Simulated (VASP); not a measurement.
# NiO: band edges, masses and strain, part 2 of 2

Wanted: where the band edges of NiO lie, how heavy the carriers are and how strain moves the gap. The start is a cell from a database of measured crystal structures.

VASP 6.6.1; PBE, spin-polarised from a ferromagnetic start; plane waves and PAW (Ni, O).

Still holding for the runs below: The magnetic state follows from one typed start and may not be the lowest. Oxides and halides of Ni are often magnetic insulators, and a metal at this level, without U or exact exchange, may be an artefact.

So far: The starting structure; Relaxation of the atoms.

### Step 3. Bands on a dense mesh

A dense even mesh and a path are solved together, since either alone can miss a band edge.

File INCAR:

```
SYSTEM = NiO
PREC = Accurate
ENCUT = 520
EDIFF = 1E-06
NELM = 100
ISMEAR = 0
SIGMA = 0.02
LREAL = .FALSE.
ALGO = Normal
GGA = PE
NBANDS = 23
ISPIN = 2
MAGMOM = 2 1
LMAXMIX = 4
LORBIT = 11
LWAVE = .FALSE.
LCHARG = .FALSE.
KPAR = 4
ISIF = 2
```

File POSCAR:

```
NiO
1.0
    0.0000000000      2.0859020000      2.0859020000
    2.0859020000      0.0000000000      2.0859020000
    2.0859020000      2.0859020000      0.0000000000
Ni O
1 1
Direct
    0.0000000000      0.0000000000      0.0000000000
    0.5000000000      0.5000000000      0.5000000000
```

File KPOINTS:

```
Automatic mesh
0
Gamma
16 16 16
0 0 0
```

File KPOINTS_OPT:

```
Line mode
24
Line-mode
Reciprocal
  0.00000000   0.00000000   0.00000000 GAMMA
  0.50000000   0.00000000   0.50000000 X

  0.50000000   0.00000000   0.50000000 X
  0.50000000   0.25000000   0.75000000 W

  0.50000000   0.25000000   0.75000000 W
  0.37500000   0.37500000   0.75000000 K

  0.37500000   0.37500000   0.75000000 K
  0.00000000   0.00000000   0.00000000 GAMMA

  0.00000000   0.00000000   0.00000000 GAMMA
  0.50000000   0.50000000   0.50000000 L

  0.50000000   0.50000000   0.50000000 L
  0.62500000   0.25000000   0.62500000 U

  0.62500000   0.25000000   0.62500000 U
  0.50000000   0.25000000   0.75000000 W

  0.50000000   0.25000000   0.75000000 W
  0.50000000   0.50000000   0.50000000 L

  0.50000000   0.50000000   0.50000000 L
  0.37500000   0.37500000   0.75000000 K

  0.62500000   0.25000000   0.62500000 U
  0.50000000   0.00000000   0.50000000 X
```

PAW data sets: Ni and O (PBE family, release 64).

Run with:

```sh
mpirun -np 4 vasp_std
```

Output:

```text
[... set-up lines as in an earlier step ...]
 entering main loop
       N       E                     dE             d eps       ncg     rms          rms(c)
DAV:   1     0.874788301506E+02    0.87479E+02   -0.67610E+03 14494   0.862E+02
DAV:   2    -0.792973071770E+01   -0.95409E+02   -0.83637E+02 14565   0.218E+02
DAV:   3    -0.134324381600E+02   -0.55027E+01   -0.53197E+01 16029   0.487E+01
DAV:   4    -0.134778000692E+02   -0.45362E-01   -0.45323E-01 14935   0.443E+00
DAV:   5    -0.134783955090E+02   -0.59544E-03   -0.59541E-03 16820   0.464E-01    0.156E+01
DAV:   6    -0.126084518213E+02    0.86994E+00   -0.94132E+00 18640   0.496E+01    0.187E+01
DAV:   7    -0.114391126811E+02    0.11693E+01   -0.36402E+00 17308   0.388E+01    0.593E+00
DAV:   8    -0.113818909833E+02    0.57222E-01   -0.17551E-01 16963   0.511E+00    0.305E+00
DAV:   9    -0.113776511248E+02    0.42399E-02   -0.14425E-02 18217   0.116E+00    0.936E-01
DAV:  10    -0.113775320380E+02    0.11909E-03   -0.31890E-03 16954   0.751E-01    0.317E-01
DAV:  11    -0.113781742663E+02   -0.64223E-03   -0.33827E-04 17910   0.249E-01    0.296E-01
DAV:  12    -0.113783932467E+02   -0.21898E-03   -0.48309E-05 19294   0.117E-01    0.270E-01
DAV:  13    -0.113787695869E+02   -0.37634E-03   -0.87226E-04 16588   0.617E-01    0.494E-02
DAV:  14    -0.113787913585E+02   -0.21772E-04   -0.13046E-04 16117   0.949E-02    0.261E-02
DAV:  15    -0.113787951566E+02   -0.37981E-05   -0.12258E-05 18886   0.385E-02    0.621E-03
DAV:  16    -0.113787948553E+02    0.30123E-06   -0.64878E-07 11884   0.797E-03
   1 F= -.11378795E+02 E0= -.11378689E+02  d E =-.212110E-03  mag=     1.4129
 Start KPOINTS_OPT (optional k-point list driver)
k-point batch [1-145\240]
       N       E                     dE             ncg
DAV:   1     0.214510232295E+05   -0.62591E+05    14337
DAV:   2     0.754510835579E+04   -0.13906E+05    14208
DAV:   3     0.674473893997E+04   -0.80037E+03    16216
DAV:   4     0.673853782979E+04   -0.62011E+01    15113
DAV:   5     0.673847638276E+04   -0.61447E-01    17159
DAV:   6     0.673847473532E+04   -0.16474E-02    16141
DAV:   7     0.673847468240E+04   -0.52920E-04    16465
DAV:   8     0.673847468086E+04   -0.15445E-05    10410
DAV:   9     0.673847468062E+04   -0.23951E-06    10345
k-point batch [146-240\240]
       N       E                     dE             ncg
DAV:   1     0.400279865579E+05   -0.59019E+05     9534
DAV:   2     0.311093213128E+05   -0.89187E+04     9013
DAV:   3     0.306071800116E+05   -0.50214E+03    11050
DAV:   4     0.306032859711E+05   -0.38940E+01    10216
DAV:   5     0.306032475706E+05   -0.38400E-01    11687
DAV:   6     0.306032465191E+05   -0.10514E-02    10972
DAV:   7     0.306032464849E+05   -0.34271E-04    11176
DAV:   8     0.306032464839E+05   -0.10137E-05     7369
DAV:   9     0.306032464837E+05   -0.14960E-06     7730
```

Wall time 72 s (4 MPI ranks of AMD EPYC 7R43, shared host); peak memory 0.99 GiB.

From OUTCAR (step 3):

```text
The static configuration has the point symmetry O_h .

 Found    145 irreducible k-points:

   k-points           NKPTS =    145   k-points in BZ     NKDIM =    145   number of bands    NBANDS=     23

   NELECT =      16.0000    total number of electrons

 E-fermi :   7.9312

 spin component 1
 k-point     1 :       0.0000    0.0000    0.0000
  band No.  band energies     occupation
    ...
      5       5.1907      1.00000
      6       5.1907      1.00000
      7       5.4577      1.00000
      8       5.4577      1.00000
      9       5.4577      1.00000
     10       9.5015      0.00000
     11      25.8127      0.00000
     12      26.9219      0.00000
     13      26.9219      0.00000
     14      26.9219      0.00000
    ...

 k-point     2 :       0.0625    0.0000    0.0000
  band No.  band energies     occupation
    ...
      5       5.4370      1.00000
      6       5.4370      1.00000
      7       5.6174      1.00000
      8       5.6929      1.00000
      9       5.6929      1.00000
     10       9.7890      0.00000
     11      24.7017      0.00000
     12      26.7894      0.00000
     13      26.7894      0.00000
     14      27.5634      0.00000
    ...

 k-point     3 :       0.1250    0.0000    0.0000
  band No.  band energies     occupation
    ...
      5       5.5287      1.00000
      6       5.5287      1.00000
      7       5.7959      1.00000
      8       6.2694      1.00000
      9       6.2694      1.00000
     10      10.4929      0.00000
     11      23.0914      0.00000
     12      26.2677      0.00000
     13      26.2677      0.00000
     14      28.0013      0.00000
    ...

 k-point     4 :       0.1875    0.0000    0.0000
  band No.  band energies     occupation
    ...
      5       5.6497      1.00000
      6       5.6497      1.00000
      7       5.9532      1.00000
      8       6.8372      1.00000
      9       6.8372      1.00000
     10      11.3585      0.00000
     11      21.5334      0.00000
     12      25.3507      0.00000
     13      25.3507      0.00000
     14      28.2178      0.00000
    ...

  Total        0.3107858      0.3107858      0.3107858     -0.0000000      0.0000000      0.0000000
  in kB       27.4321590     27.4321590     27.4321590     -0.0000000      0.0000000      0.0000000
  external PRESSURE =      27.4321590 kB  Pullay stress =       0.0000000 kB

 POSITION                                       TOTAL-FORCE (eV/Angst)
 -----------------------------------------------------------------------------------
      0.00000      0.00000      0.00000         0.000000     -0.000000      0.000000
      2.08590      2.08590      2.08590        -0.000000      0.000000     -0.000000
 -----------------------------------------------------------------------------------
    total drift:                                0.000000     -0.000000     -0.000000

  FREE ENERGIE OF THE ION-ELECTRON SYSTEM (eV)
  ---------------------------------------------------
  free  energy   TOTEN  =       -11.3787948553 eV

  energy  without entropy=      -11.3785827452  energy(sigma->0) =      -11.37868880

 total charge
# of ion       s       p       d       tot
------------------------------------------
    1        0.330   0.401   8.287   9.018
    2        1.561   3.403   0.000   4.964
--------------------------------------------------
tot          1.891   3.804   8.287  13.982

 magnetization (x)
# of ion       s       p       d       tot
------------------------------------------
    1        0.011   0.014   1.157   1.181
    2        0.025   0.174   0.000   0.199
--------------------------------------------------
tot          0.036   0.188   1.157   1.380

[... 6 parts as in an earlier step ...]

[... 10 further parts left out ...]
```

Numbers from this step:

```
SCF cycles                                        : 16
bands                                             : 23
irreducible k-points                              : 145
Fermi energy                                      : 7.931 eV
pressure                                          : 2.743 GPa
moment of the cell, from the last line of the log : 1.413 μB
```

Spin moment in the PAW sphere by atom:

```csv
atom,spin moment in the PAW sphere (μB)
Ni1,1.18
O2,0.20
```

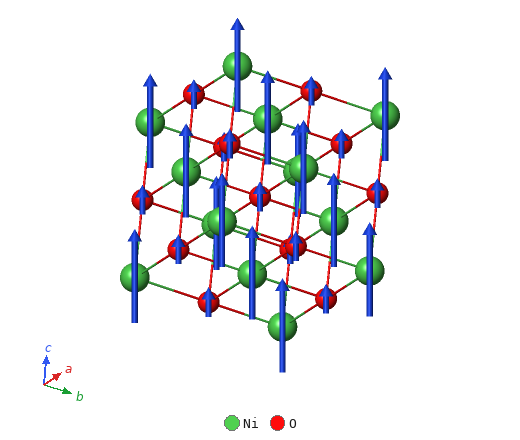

Spin moment in the PAW sphere as arrows, the longest 1.18 μB. Up and down stand for the sign. Arrows give size and sign along the axis of quantisation, drawn up and down the page. Each arrow also spans its atom, so small moments look longer than they are. Some periodic images of atoms are drawn too.

Spin up. Electronic bands along the path, in eV, zero at the Fermi level; # counts the bands kept:

```csv
point,#5,#6,#7,#8,#9
Γ,-2.74,-2.47,-2.47,-2.47,1.57
X,-2.39,-1.84,-1.45,-1.45,6.23
W,-1.74,-1.74,-1.45,-0.94,8.55
K,-1.57,-1.54,-1.35,-0.90,7.86
Γ,-2.74,-2.47,-2.47,-2.47,1.57
L,-1.74,-1.26,0.50,0.50,5.62
U,-1.57,-1.54,-1.35,-0.90,7.86
W,-1.74,-1.74,-1.45,-0.94,8.55
L,-1.74,-1.26,0.50,0.50,5.62
K,-1.57,-1.54,-1.35,-0.90,7.86
jump to U,-1.57,-1.54,-1.35,-0.90,7.86
X,-2.39,-1.84,-1.45,-1.45,6.23
```

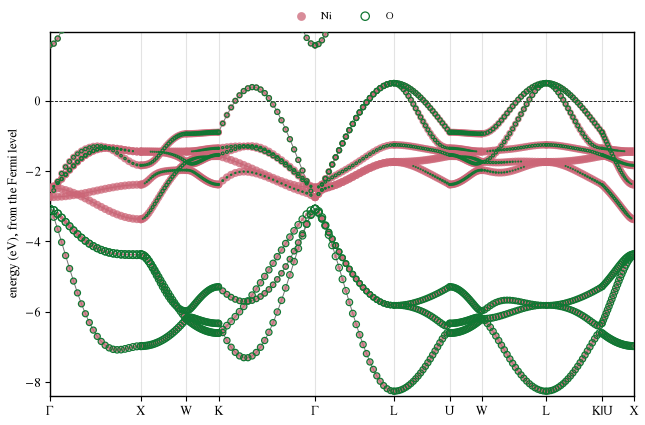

Electronic bands along the path; dots are coloured as in the legend, and their area grows with the weight.

Spin down. The electronic bands at the labelled points (eV, zero at the Fermi level; # counts the bands kept):

```csv
point,#3,#4,#5,#6,#7,#8,#9
Γ,-2.70,-1.70,-1.70,-1.70,-0.84,-0.84,1.84
X,-4.03,-2.71,-0.58,-0.58,-0.42,0.11,6.60
W,-5.34,-0.97,-0.97,-0.58,-0.02,0.74,8.98
K,-4.60,-1.55,-0.72,-0.52,0.25,0.75,8.23
Γ,-2.70,-1.70,-1.70,-1.70,-0.84,-0.84,1.84
L,-4.99,-0.81,-0.81,-0.45,1.96,1.96,5.75
U,-4.60,-1.55,-0.72,-0.52,0.25,0.75,8.23
W,-5.34,-0.97,-0.97,-0.58,-0.02,0.74,8.98
L,-4.99,-0.81,-0.81,-0.45,1.96,1.96,5.75
K,-4.60,-1.55,-0.72,-0.52,0.25,0.75,8.23
jump to U,-4.60,-1.55,-0.72,-0.52,0.25,0.75,8.23
X,-4.03,-2.71,-0.58,-0.58,-0.42,0.11,6.60
```

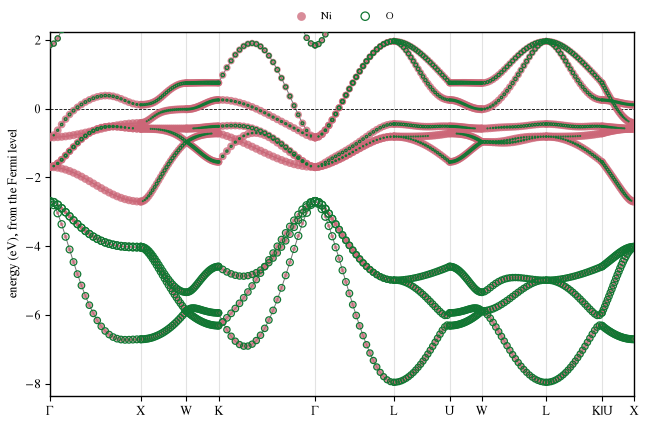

Electronic bands along the path; dots are coloured as in the legend, and their area grows with the weight.

### Step 4. Results

* gap, PBE: none

**Reading.** At this level the bands overlap or touch. Masses were not obtained, since there is no gap at this level. The strain response was not obtained, since there is no gap at this level. The cell holds one magnetic atom, so only parallel moments fit; if the real crystal orders antiparallel, its gap and edges can't show here.

### Correction: LASPH was left off

The input of the band run in step 3 doesn't set LASPH, which is off by default. Inside the PAW spheres, exchange and correlation then miss part of what the density's non-spherical shape contributes. That usually matters most for d and f shells, such as those of Ni, and VASP doesn't warn of it.

The rerun turns LASPH on. Its thresholds are tighter too, and the first input is also run with tightened thresholds, to tell their effect from the setting's. Changes to INCAR:

```diff
-EDIFF = 1E-06
+EDIFF = 1E-08
-NELM = 100
+NELM = 300
+LASPH = .TRUE.
```

Started by `mpirun -np 4 vasp_std`, it ends with:

```text
DAV:  15    -0.114692845128E+02   -0.29556E-06   -0.53321E-07 19310   0.145E-02    0.161E-03
DAV:  16    -0.114692844552E+02    0.57630E-07   -0.97490E-08 15429   0.261E-03    0.117E-03
DAV:  17    -0.114692844632E+02   -0.79974E-08   -0.36545E-09 12077   0.771E-04
   1 F= -.11469284E+02 E0= -.11469131E+02  d E =-.306952E-03  mag=     1.6959
```

The runs side by side:

| run | LASPH | pressure (GPa) | largest atomic moment (μB) | wall time |
| --- | --- | --- | --- | --- |
| first run | off | 2.74 | 1.181 | 72 s |
| tighter thresholds | off | 2.69 | 1.180 | 36 s |
| rerun | on | 5.29 | 1.399 | 36 s |

The first run was on 4 MPI ranks of AMD EPYC 7R43 (Zen 3), shared host. The new runs used another build of VASP 6.6.1, on 4 MPI ranks of AMD EPYC (Zen 5) in a virtual machine, shared host.

The pressure goes from 2.74 to 5.29 GPa and the largest atomic moment goes from 1.181 to 1.399 μB (+18.5 %). The rerun also ends with another magnetic moment than the first run. The new values replace the first ones. The other numbers above are still those of the first settings.

[Lines on the potential files, build, host, timing and source positions are cut from VASP's logs without a mark.]

[Logs are printed without paths, hosts, clocks, repeated set-up lines and the standing remarks that a program may print on its own settings, such as how far it seeks lower states.]

[Hosts, paths, dates, database ids (printed as entryN), source tags and the programs' standing remarks are cut or masked in the printed files.]

[In band tables of VASP the shares of atoms and orbitals are scaled to a sum of 1 inside the atoms' spheres.]
